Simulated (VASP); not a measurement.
**Re: geometry relaxation (part 2 of 4)**

Continued. System: Re (slab, 5 atoms in the cell). Method: Kohn-Sham DFT of a periodic cell, PBE with D4, VASP PAW PBE potentials, recommended, no spin polarisation (VASP 6.6.1); cutoff 520 eV, 8×8×1 k-mesh, fermi-dirac of 0.05 eV. The structure derives from an entry of the Crystallography Open Database. It belongs to a series of runs on one base structure; here: dispersion = D4; the (1 1 1) slab of Re, cut from the database cell, not relaxed.

Geometry of the input (Å; fractional positions):
```
2.7931  -0.0000  0.0000
-1.3965  2.4189  -0.0000
0.0000  0.0000  24.1221
Re 0.6667  0.3333  0.3109
Re 0.3333  0.6667  0.4055
Re 0.0000  0.0000  0.5000
Re 0.6667  0.3333  0.5945
Re 0.3333  0.6667  0.6891
```

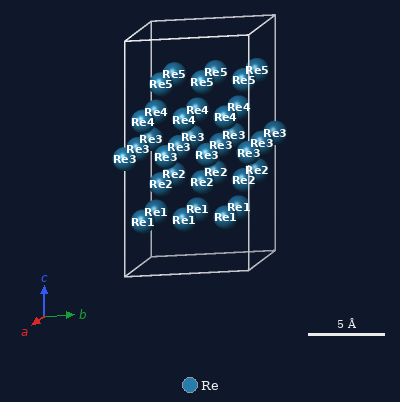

*The structure as given in the input (spheres-only view of the 2 × 3 repeat of the cell, with the vacuum cut short, seen slightly off an axis; atoms are numbered from 1 in the order of the input).*

## OSZICAR, continued
```
DAV:  14    -0.594578533264E+02    0.15956E-03   -0.12739E-03   840   0.691E-01    0.141E-01
DAV:  15    -0.594578263023E+02    0.27024E-04   -0.37055E-04   776   0.207E-01    0.179E-01
DAV:  16    -0.594578420387E+02   -0.15736E-04   -0.93334E-05   760   0.111E-01    0.169E-01
DAV:  17    -0.594578785737E+02   -0.36535E-04   -0.50672E-05   432   0.665E-02    0.170E-01
DAV:  18    -0.594577770688E+02    0.10150E-03   -0.11882E-04   808   0.195E-01    0.157E-01
DAV:  19    -0.594576664161E+02    0.11065E-03   -0.27626E-04   827   0.359E-01    0.128E-01
DAV:  20    -0.594576721470E+02   -0.57309E-05   -0.56671E-05   707   0.753E-02    0.128E-01
DAV:  21    -0.594576566660E+02    0.15481E-04   -0.28613E-05   464   0.840E-02    0.109E-01
DAV:  22    -0.594576556392E+02    0.10268E-05   -0.25165E-05   602   0.327E-02    0.997E-02
DAV:  23    -0.594576592759E+02   -0.36367E-05   -0.10634E-05   330   0.454E-02    0.871E-02
DAV:  24    -0.594576553249E+02    0.39510E-05   -0.12732E-05   331   0.452E-02    0.739E-02
DAV:  25    -0.594576565792E+02   -0.12543E-05   -0.93540E-06   315   0.427E-02    0.677E-02
DAV:  26    -0.594576534967E+02    0.30826E-05   -0.54255E-06   315   0.388E-02    0.655E-02
DAV:  27    -0.594576536536E+02   -0.15696E-06   -0.40675E-06   315   0.312E-02
   5 F= -.62245832E+02 E0= -.62223914E+02  d E =-.324032E-01
       N       E                     dE             d eps       ncg     rms          rms(c)
DAV:   1    -0.592403054904E+02    0.21735E+00   -0.73553E+01   622   0.789E+01    0.287E+00
DAV:   2    -0.610931931459E+02   -0.18529E+01   -0.10633E+01   816   0.724E+01    0.601E+00
DAV:   3    -0.597866227740E+02    0.13066E+01   -0.16675E+01   816   0.775E+01    0.303E+00
DAV:   4    -0.594147847664E+02    0.37184E+00   -0.22751E+00   835   0.300E+01    0.145E+00
DAV:   5    -0.594206125317E+02   -0.58278E-02   -0.44613E-01   811   0.116E+01    0.113E+00
DAV:   6    -0.594155725898E+02    0.50399E-02   -0.15699E-01   816   0.833E+00    0.117E+00
DAV:   7    -0.594137968649E+02    0.17757E-02   -0.39972E-02   824   0.278E+00    0.845E-01
DAV:   8    -0.594264993287E+02   -0.12702E-01   -0.92593E-02   840   0.568E+00    0.739E-01
DAV:   9    -0.594132203820E+02    0.13279E-01   -0.65017E-02   840   0.513E+00    0.287E-01
DAV:  10    -0.594138612926E+02   -0.64091E-03   -0.15935E-02   840   0.124E+00    0.210E-01
DAV:  11    -0.594143554600E+02   -0.49417E-03   -0.60924E-03   840   0.490E-01    0.169E-01
DAV:  12    -0.594149382128E+02   -0.58275E-03   -0.51926E-03   840   0.796E-01    0.164E-01
DAV:  13    -0.594150033942E+02   -0.65181E-04   -0.39012E-03   832   0.513E-01    0.799E-02
DAV:  14    -0.594152101148E+02   -0.20672E-03   -0.26537E-03   840   0.253E-01    0.573E-02
DAV:  15    -0.594154116270E+02   -0.20151E-03   -0.24871E-03   824   0.242E-01    0.304E-02
DAV:  16    -0.594155476754E+02   -0.13605E-03   -0.14456E-03   616   0.119E-01    0.293E-02
DAV:  17    -0.594156444559E+02   -0.96781E-04   -0.97743E-04   472   0.689E-02    0.301E-02
DAV:  18    -0.594157095249E+02   -0.65069E-04   -0.73064E-04   408   0.104E-01    0.245E-02
DAV:  19    -0.594157594634E+02   -0.49938E-04   -0.54682E-04   816   0.797E-02    0.162E-02
DAV:  20    -0.594158102868E+02   -0.50823E-04   -0.49437E-04   537   0.114E-01    0.264E-02
DAV:  21    -0.594158486814E+02   -0.38395E-04   -0.35594E-04   528   0.584E-02    0.303E-02
DAV:  22    -0.594158742637E+02   -0.25582E-04   -0.27910E-04   345   0.556E-02    0.260E-02
DAV:  23    -0.594158955650E+02   -0.21301E-04   -0.22072E-04   346   0.282E-02    0.289E-02
DAV:  24    -0.594159042745E+02   -0.87095E-05   -0.20223E-04   418   0.120E-01    0.143E-02
DAV:  25    -0.594159138613E+02   -0.95868E-05   -0.14599E-04   608   0.816E-02    0.903E-03
DAV:  26    -0.594159227565E+02   -0.88952E-05   -0.93741E-05   330   0.492E-02    0.920E-03
DAV:  27    -0.594159291935E+02   -0.64370E-05   -0.64513E-05   315   0.317E-02    0.854E-03
DAV:  28    -0.594159355981E+02   -0.64047E-05   -0.65370E-05   315   0.419E-02    0.104E-02
DAV:  29    -0.594159406298E+02   -0.50316E-05   -0.49536E-05   315   0.250E-02    0.946E-03
DAV:  30    -0.594159434431E+02   -0.28133E-05   -0.27325E-05   315   0.290E-02    0.109E-02
DAV:  31    -0.594159452538E+02   -0.18107E-05   -0.21557E-05   315   0.199E-02    0.951E-03
DAV:  32    -0.594159471234E+02   -0.18697E-05   -0.19501E-05   315   0.287E-02    0.101E-02
DAV:  33    -0.594159479119E+02   -0.78844E-06   -0.14588E-05   315   0.194E-02    0.960E-03
DAV:  34    -0.594159487854E+02   -0.87350E-06   -0.11178E-05   315   0.264E-02    0.918E-03
DAV:  35    -0.594159487288E+02    0.56611E-07   -0.87367E-06   300   0.268E-02
   6 F= -.62233133E+02 E0= -.62210601E+02  d E =-.197040E-01
       N       E                     dE             d eps       ncg     rms          rms(c)
DAV:   1    -0.593664202949E+02    0.49528E-01   -0.34529E+01   630   0.486E+01    0.115E+00
DAV:   2    -0.595882694696E+02   -0.22185E+00   -0.13728E+00   635   0.362E+01    0.279E+00
DAV:   3    -0.597096245521E+02   -0.12136E+00   -0.33536E+00   827   0.337E+01    0.283E+00
DAV:   4    -0.594602008820E+02    0.24942E+00   -0.10166E+00   816   0.172E+01    0.152E+00
DAV:   5    -0.594601797006E+02    0.21181E-04   -0.57640E-02   824   0.382E+00    0.151E+00
DAV:   6    -0.594603890583E+02   -0.20936E-03   -0.13917E-02   824   0.127E+00    0.145E+00
DAV:   7    -0.594622319383E+02   -0.18429E-02   -0.53908E-03   816   0.136E+00    0.135E+00
DAV:   8    -0.594608619760E+02    0.13700E-02   -0.12739E-02   832   0.213E+00    0.111E+00
DAV:   9    -0.594556829745E+02    0.51790E-02   -0.58963E-02   824   0.438E+00    0.568E-01
DAV:  10    -0.594558254546E+02   -0.14248E-03   -0.86300E-03   768   0.122E+00    0.407E-01
DAV:  11    -0.594547517792E+02    0.10737E-02   -0.20152E-03   808   0.789E-01    0.325E-01
DAV:  12    -0.594544996986E+02    0.25208E-03   -0.12731E-03   840   0.572E-01    0.301E-01
DAV:  13    -0.594539537443E+02    0.54595E-03   -0.73740E-04   824   0.350E-01    0.205E-01
DAV:  14    -0.594535597131E+02    0.39403E-03   -0.85703E-04   832   0.380E-01    0.123E-01
DAV:  15    -0.594534588610E+02    0.10085E-03   -0.39125E-04   800   0.264E-01    0.824E-02
DAV:  16    -0.594533866366E+02    0.72224E-04   -0.31598E-04   832   0.232E-01    0.404E-02
DAV:  17    -0.594533759776E+02    0.10659E-04   -0.15107E-04   728   0.141E-01    0.255E-02
DAV:  18    -0.594533738250E+02    0.21526E-05   -0.11025E-04   576   0.978E-02    0.114E-02
DAV:  19    -0.594533783305E+02   -0.45055E-05   -0.51575E-05   560   0.823E-02    0.144E-02
DAV:  20    -0.594533807280E+02   -0.23975E-05   -0.20472E-05   369   0.407E-02    0.924E-03
DAV:  21    -0.594533818920E+02   -0.11640E-05   -0.13481E-05   345   0.449E-02    0.529E-03
DAV:  22    -0.594533828357E+02   -0.94365E-06   -0.85612E-06   340   0.353E-02
   7 F= -.62250566E+02 E0= -.62228697E+02  d E =-.371367E-01
       N       E                     dE             d eps       ncg     rms          rms(c)
DAV:   1    -0.594409206173E+02    0.12461E-01   -0.74626E+00   614   0.217E+01    0.772E-01
DAV:   2    -0.594697774171E+02   -0.28857E-01   -0.24774E-01   651   0.148E+01    0.922E-01
DAV:   3    -0.595990890448E+02   -0.12931E+00   -0.96211E-01   827   0.178E+01    0.183E+00
DAV:   4    -0.594538892798E+02    0.14520E+00   -0.63341E-01   835   0.144E+01    0.559E-01
DAV:   5    -0.594583114259E+02   -0.44221E-02   -0.45612E-02   808   0.296E+00    0.647E-01
DAV:   6    -0.594585069568E+02   -0.19553E-03   -0.33944E-02   824   0.311E+00    0.360E-01
DAV:   7    -0.594586708593E+02   -0.16390E-03   -0.18485E-02   840   0.252E+00    0.294E-01
DAV:   8    -0.594581286836E+02    0.54218E-03   -0.76662E-03   832   0.181E+00    0.147E-01
DAV:   9    -0.594581813133E+02   -0.52630E-04   -0.29082E-03   840   0.595E-01    0.953E-02
DAV:  10    -0.594581310416E+02    0.50272E-04   -0.96645E-04   787   0.519E-01    0.724E-02
DAV:  11    -0.594581530866E+02   -0.22045E-04   -0.50965E-04   840   0.247E-01    0.603E-02
DAV:  12    -0.594581588438E+02   -0.57571E-05   -0.23548E-04   544   0.978E-02    0.537E-02
DAV:  13    -0.594581681786E+02   -0.93348E-05   -0.17632E-04   664   0.106E-01    0.474E-02
DAV:  14    -0.594581651585E+02    0.30201E-05   -0.14052E-04   505   0.140E-01    0.285E-02
DAV:  15    -0.594581607547E+02    0.44039E-05   -0.11918E-04   432   0.128E-01    0.161E-02
DAV:  16    -0.594581671970E+02   -0.64423E-05   -0.77081E-05   572   0.884E-02    0.185E-02
DAV:  17    -0.594581704352E+02   -0.32383E-05   -0.35311E-05   378   0.413E-02    0.104E-02
DAV:  18    -0.594581727202E+02   -0.22849E-05   -0.23677E-05   330   0.378E-02    0.153E-02
DAV:  19    -0.594581742916E+02   -0.15715E-05   -0.18922E-05   330   0.491E-02    0.105E-02
DAV:  20    -0.594581757691E+02   -0.14775E-05   -0.14777E-05   346   0.271E-02    0.751E-03
DAV:  21    -0.594581771165E+02   -0.13474E-05   -0.10841E-05   330   0.587E-02    0.935E-03
DAV:  22    -0.594581777825E+02   -0.66597E-06   -0.78798E-06   315   0.284E-02
   8 F= -.62260357E+02 E0= -.62237863E+02  d E =-.979144E-02
       N       E                     dE             d eps       ncg     rms          rms(c)
DAV:   1    -0.594552252045E+02    0.29519E-02   -0.93235E-01   609   0.758E+00    0.273E-01
DAV:   2    -0.594592423979E+02   -0.40172E-02   -0.32060E-02   661   0.513E+00    0.347E-01
DAV:   3    -0.594728107738E+02   -0.13568E-01   -0.11057E-01   811   0.617E+00    0.657E-01
DAV:   4    -0.594570187322E+02    0.15792E-01   -0.72049E-02   835   0.508E+00    0.206E-01
DAV:   5    -0.594574364864E+02   -0.41775E-03   -0.49874E-03   816   0.127E+00    0.241E-01
DAV:   6    -0.594573044093E+02    0.13208E-03   -0.36904E-03   808   0.121E+00    0.113E-01
DAV:   7    -0.594573126972E+02   -0.82879E-05   -0.20307E-03   840   0.902E-01    0.968E-02
DAV:   8    -0.594572052569E+02    0.10744E-03   -0.67917E-04   832   0.581E-01    0.444E-02
DAV:   9    -0.594572189520E+02   -0.13695E-04   -0.22959E-04   832   0.179E-01    0.323E-02
DAV:  10    -0.594572187366E+02    0.21540E-06   -0.93548E-05   648   0.193E-01    0.339E-02
DAV:  11    -0.594572201932E+02   -0.14566E-05   -0.27199E-05   409   0.729E-02    0.265E-02
DAV:  12    -0.594572205325E+02   -0.33931E-06   -0.14069E-05   345   0.407E-02    0.175E-02
DAV:  13    -0.594572191175E+02    0.14150E-05   -0.13473E-05   369   0.460E-02    0.164E-02
DAV:  14    -0.594572198199E+02   -0.70238E-06   -0.68160E-06   345   0.527E-02
   9 F= -.62261163E+02 E0= -.62238352E+02  d E =-.105975E-01
       N       E                     dE             d eps       ncg     rms          rms(c)
DAV:   1    -0.594542256898E+02    0.29934E-02   -0.54215E-01   617   0.567E+00    0.240E-01
DAV:   2    -0.595076093453E+02   -0.53384E-01   -0.24063E-01   832   0.908E+00    0.118E+00
DAV:   3    -0.594535934790E+02    0.54016E-01   -0.18937E-01   819   0.791E+00    0.173E-01
DAV:   4    -0.594545531045E+02   -0.95963E-03   -0.15385E-02   840   0.138E+00    0.104E-01
DAV:   5    -0.594550298066E+02   -0.47670E-03   -0.65110E-03   832   0.101E+00    0.139E-01
DAV:   6    -0.594552506725E+02   -0.22087E-03   -0.30923E-03   824   0.455E-01    0.101E-01
DAV:   7    -0.594554389861E+02   -0.18831E-03   -0.21945E-03   824   0.593E-01    0.103E-01
DAV:   8    -0.594553850618E+02    0.53924E-04   -0.94062E-04   816   0.427E-01    0.636E-02
DAV:   9    -0.594554020415E+02   -0.16980E-04   -0.41203E-04   840   0.285E-01    0.504E-02
DAV:  10    -0.594554002795E+02    0.17620E-05   -0.19926E-04   824   0.227E-01    0.306E-02
DAV:  11    -0.594553996106E+02    0.66883E-06   -0.76327E-05   481   0.113E-01    0.207E-02
DAV:  12    -0.594554015732E+02   -0.19626E-05   -0.31536E-05   408   0.446E-02    0.172E-02
DAV:  13    -0.594554041124E+02   -0.25392E-05   -0.22436E-05   345   0.475E-02    0.211E-02
DAV:  14    -0.594554046662E+02   -0.55377E-06   -0.19173E-05   330   0.109E-01    0.179E-02
DAV:  15    -0.594554054988E+02   -0.83266E-06   -0.16955E-05   346   0.576E-02    0.961E-03
DAV:  16    -0.594554058954E+02   -0.39654E-06   -0.18248E-05   354   0.665E-02    0.212E-02
DAV:  17    -0.594554068598E+02   -0.96444E-06   -0.90851E-06   339   0.438E-02
  10 F= -.62261113E+02 E0= -.62238393E+02  d E =0.506463E-04
       N       E                     dE             d eps       ncg     rms          rms(c)
DAV:   1    -0.594563251823E+02   -0.91929E-03   -0.14609E-01   609   0.292E+00    0.112E-01
DAV:   2    -0.594718519062E+02   -0.15527E-01   -0.74128E-02   832   0.494E+00    0.608E-01
DAV:   3    -0.594561040964E+02    0.15748E-01   -0.52459E-02   824   0.441E+00    0.974E-02
DAV:   4    -0.594566118853E+02   -0.50779E-03   -0.67291E-03   840   0.107E+00    0.101E-01
DAV:   5    -0.594565547399E+02    0.57145E-04   -0.25610E-03   808   0.769E-01    0.744E-02
DAV:   6    -0.594566049496E+02   -0.50210E-04   -0.72079E-04   840   0.233E-01    0.620E-02
DAV:   7    -0.594566843996E+02   -0.79450E-04   -0.62064E-04   840   0.395E-01    0.652E-02
DAV:   8    -0.594566478121E+02    0.36588E-04   -0.26125E-04   808   0.280E-01    0.410E-02
DAV:   9    -0.594566448762E+02    0.29359E-05   -0.78514E-05   528   0.911E-02    0.368E-02
DAV:  10    -0.594566423991E+02    0.24771E-05   -0.54207E-05   480   0.758E-02    0.307E-02
DAV:  11    -0.594566344426E+02    0.79565E-05   -0.34425E-05   400   0.883E-02    0.241E-02
DAV:  12    -0.594566359695E+02   -0.15269E-05   -0.22186E-05   545   0.495E-02    0.198E-02
DAV:  13    -0.594566369189E+02   -0.94937E-06   -0.98768E-06   361   0.415E-02
  11 F= -.62261427E+02 E0= -.62238663E+02  d E =-.263886E-03
       N       E                     dE             d eps       ncg     rms          rms(c)
DAV:   1    -0.594558478140E+02    0.78816E-03   -0.58067E-02   622   0.190E+00    0.552E-02
DAV:   2    -0.594586877011E+02   -0.28399E-02   -0.12282E-02   758   0.231E+00    0.272E-01
DAV:   3    -0.594559520913E+02    0.27356E-02   -0.14254E-02   790   0.240E+00    0.967E-02
DAV:   4    -0.594559284808E+02    0.23610E-04   -0.11953E-03   800   0.527E-01    0.491E-02
DAV:   5    -0.594559528708E+02   -0.24390E-04   -0.29799E-04   744   0.198E-01    0.594E-02
DAV:   6    -0.594559614031E+02   -0.85323E-05   -0.93619E-05   600   0.725E-02    0.609E-02
DAV:   7    -0.594559690775E+02   -0.76744E-05   -0.46806E-05   408   0.509E-02    0.660E-02
DAV:   8    -0.594559764788E+02   -0.74013E-05   -0.32197E-05   448   0.945E-02    0.598E-02
DAV:   9    -0.594559742169E+02    0.22619E-05   -0.36823E-05   393   0.133E-01    0.362E-02
DAV:  10    -0.594559897034E+02   -0.15487E-04   -0.82309E-05   723   0.125E-01    0.386E-02
DAV:  11    -0.594559736095E+02    0.16094E-04   -0.17703E-05   437   0.117E-01    0.306E-02
DAV:  12    -0.594559706356E+02    0.29739E-05   -0.71531E-06   371   0.380E-02    0.344E-02
DAV:  13    -0.594559645563E+02    0.60793E-05   -0.61321E-06   300   0.550E-02    0.254E-02
DAV:  14    -0.594559628033E+02    0.17529E-05   -0.10547E-05   441   0.389E-02    0.274E-02
DAV:  15    -0.594559614457E+02    0.13577E-05   -0.71397E-06   370   0.440E-02    0.137E-02
DAV:  16    -0.594559604982E+02    0.94752E-06   -0.87293E-06   372   0.483E-02
  12 F= -.62261520E+02 E0= -.62238771E+02  d E =-.929782E-04
```

## Parts of OUTCAR
```
EDIFF = 1E-6
   EDIFFG = -0.02
   ENCUT = 520
   GGA = PE
   IBRION = 2
   ISIF = 2
   ISMEAR = -1
   IVDW = 13
   LASPH = True
   LREAL = False
   NELM = 100
   NSW = 40
   PREC = Accurate

 ion  position               nearest neighbor table
   1  0.667  0.333  0.311-   2 2.79   2 2.79   2 2.79
   2  0.333  0.667  0.405-   3 2.79   3 2.79   3 2.79   1 2.79   1 2.79   1 2.79
   3  0.000  0.000  0.500-   2 2.79   4 2.79   2 2.79   4 2.79   4 2.79   2 2.79
   4  0.667  0.333  0.595-   3 2.79   3 2.79   3 2.79   5 2.79   5 2.79   5 2.79
   5  0.333  0.667  0.689-   4 2.79   4 2.79   4 2.79

  LATTYP: Found a hexagonal cell.
 ALAT       =     2.7930717857
 C/A-ratio  =     8.6364175732

  Lattice vectors:

 A1 = (   2.7930717857,   0.0000000000,   0.0000000000)
 A2 = (  -1.3965358928,   2.4188711210,   0.0000000000)
 A3 = (   0.0000000000,   0.0000000000,  24.1221342532)

Analysis of symmetry for initial positions (statically):
=====================================================================
 Subroutine PRICEL returns:
 Original cell was already a primitive cell.

 Routine SETGRP: Setting up the symmetry group for a
 hexagonal supercell.

 Subroutine GETGRP returns: Found 12 space group operations
 (whereof 12 operations were pure point group operations)
 out of a pool of 24 trial point group operations.

The static configuration has the point symmetry D_3d.

Analysis of symmetry for dynamics (positions and initial velocities):
=====================================================================
 Subroutine PRICEL returns:
 Original cell was already a primitive cell.

 Routine SETGRP: Setting up the symmetry group for a
 hexagonal supercell.

 Subroutine GETGRP returns: Found 12 space group operations
 (whereof 12 operations were pure point group operations)
 out of a pool of 24 trial point group operations.

The dynamic configuration has the point symmetry D_3d.

Analysis of constrained symmetry for selective dynamics:
=====================================================================
 Subroutine PRICEL returns:
 Original cell was already a primitive cell.

 Routine SETGRP: Setting up the symmetry group for a
 hexagonal supercell.

 Subroutine GETGRP returns: Found  6 space group operations
 (whereof  6 operations were pure point group operations)
 out of a pool of 24 trial point group operations.

The constrained configuration has the point symmetry C_3v.

 Subroutine INISYM returns: Found  6 space group operations
 (whereof  6 operations are pure point group operations),
 and found     1 'primitive' translations

----------------------------------------------------------------------------------------

                                     Primitive cell

  volume of cell :     162.9711

  direct lattice vectors                    reciprocal lattice vectors
     2.793071786  0.000000000  0.000000000     0.358028750  0.206707995  0.000000000
    -1.396535893  2.418871121  0.000000000     0.000000000  0.413415990  0.000000000
     0.000000000  0.000000000 24.122134253     0.000000000  0.000000000  0.041455702

  length of vectors
     2.793071786  2.793071786 24.122134253     0.413415990  0.413415990  0.041455702

  position of ions in fractional coordinates (direct lattice)
     0.666666667  0.333333333  0.310917762
     0.333333333  0.666666667  0.405458881
     0.000000000  0.000000000  0.500000000
     0.666666667  0.333333333  0.594541119
     0.333333333  0.666666667  0.689082238

  ion indices of the primitive-cell ions
   primitive index   ion index
                 1           1
                 2           2
                 3           3
                 4           4
                 5           5
```

(Continued in part 3 of 4.)

Time and hardware: the PBE+D4 relaxation behind this (5 atoms in its input) took 11 min of wall time on one MPI rank of Intel Xeon Platinum 8488C (Sapphire Rapids). Command: `mpirun -np 1 vasp_std > vasp.out`. The host was shared with other jobs.

Follow-up:

There is a warning in the output of the VASP run above:

```
Your highest band is occupied at some k-points! Unless you are
performing a calculation for an insulator or semiconductor, without
unoccupied bands, you have included TOO FEW BANDS!! Please increase
the parameter NBANDS in file INCAR to ensure that the highest band
is unoccupied at all k-points. It is always recommended to include
a few unoccupied bands to accelerate the convergence of
molecular-dynamics runs (even for insulators or semiconductors),
since the presence of unoccupied bands improves wavefunction
prediction and helps to suppress 'band-crossings'.
```

With 21 bands the highest one wasn't always empty. A run without an empty band can't tell whether further states should be occupied, and if they should, its results are off.

So the calculation was run again with this line in the INCAR, all else as before:

```
NBANDS = 30
```

The warning no longer appears.

|  | first run | second run |
| --- | --- | --- |
| energy per atom, σ → 0 (eV) | -12.4478 | -12.4478 |

Here the values hardly move, which could only be known by checking.

Both runs used VASP 6.6.1, the later one in a build with local bug fixes. The second took 11 min on one core of an Intel Xeon 6975P-C, on a shared host.
